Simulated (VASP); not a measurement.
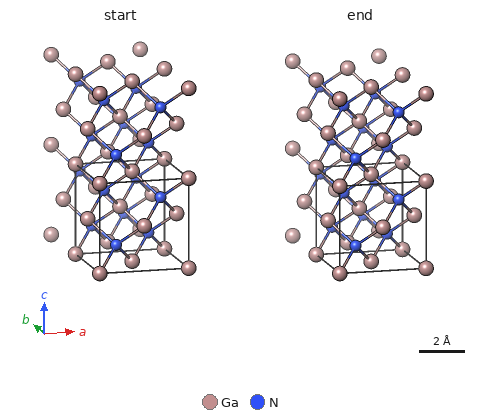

The structure of solid GaN (set up in F-43m) before (left) and after (right) a relaxation, at one scale.

Style: ball-and-stick. Shown: the conventional cell (4 times the calculation's cell), repeated 1 × 2 × 2 with one cell outlined, slightly off an axis. Lengths and directions refer to the drawn axes.

The run lets cell and atoms move.

Level of theory: VASP 6.6.1, Kohn-Sham DFT of a periodic cell, PBE, VASP PAW PBE potentials, recommended.

Input
```
PREC = Accurate ; ENCUT = 200
EDIFF = 1E-7 ; ISMEAR = 0
SIGMA = 0.02 ; LREAL = False
LASPH = True ; NELM = 100
ALGO = Normal ; ISIF = 3
LWAVE = False ; LCHARG = False
GGA = PE ; IBRION = 2
NSW = 80 ; EDIFFG = -0.002
```

Command:
```bash
cat potpaw_PBE.64/Ga_d/POTCAR potpaw_PBE.64/N/POTCAR > POTCAR
mpirun -np 1 vasp_std > vasp.out
```

Summarise the run.

Answer. After 4 geometry steps the energy has fallen by 0.391 eV per cell of the calculation. All forces vanish by symmetry, so only the cell relaxes. The pressure goes from −75.96 to 0.00 GPa. No atom moves by more than 0.005 Å relative to the cell. The volume changes by −8.7 %, with a = b = c 4.182 → 4.057 Å (−3.0 %). Among the contacts that change: Ga–N 1.811 → 1.757 Å. The space group stays F-43m (No. 216). At step 1 the optimiser overshot: the energy rose above the start, and the next steps came back. It ran on 1 thread of Intel(R) Xeon(R) 6975P-C (Granite Rapids), with other jobs on the host.

The PBE cell relaxation behind this (2 atoms in its input) took 9.6 s of wall time on one MPI rank of Intel Xeon 6975P-C (Granite Rapids). The machine was shared, so the time is rough.

A second look at the settings:

A setting needs another look in the VASP run above. ENCUT = 200 eV lies below the default cutoff (ENMAX) of the N potential. An incomplete basis shows most in the stress, where it acts as a false pressure (Pulay stress), and so also in a relaxed cell. The usual choice for stresses is about 1.3 times the largest ENMAX.

So the calculation was run again with this line in the INCAR, all else as before:

```
ENCUT = 520
```

|  | first run | second run |
| --- | --- | --- |
| relaxed volume per atom (Å³) | 8.35 | 11.69 |
| relaxed length of the first cell vector (Å) | 2.869 | 3.210 |
| gap on the k mesh (eV) | 3.00 | 1.59 |

With the change the relaxed volume per atom grows by 3.34 Å³ (40 %) and the gap falls by 1.41 eV. As far as this setting goes, the second run's values are the better ones. But the second run ends far from its input cell, whose plane waves it kept, so it should be relaxed again from there. The other settings and the input cell are as before, and weren't tested. The table's cell vectors are those of the input file, which needn't be the axes named or drawn above.

Both runs used VASP 6.6.1, the later one in a build with local bug fixes that don't change this comparison. The second took 73 s on one core of an Intel Xeon 6975P-C, on a shared host.
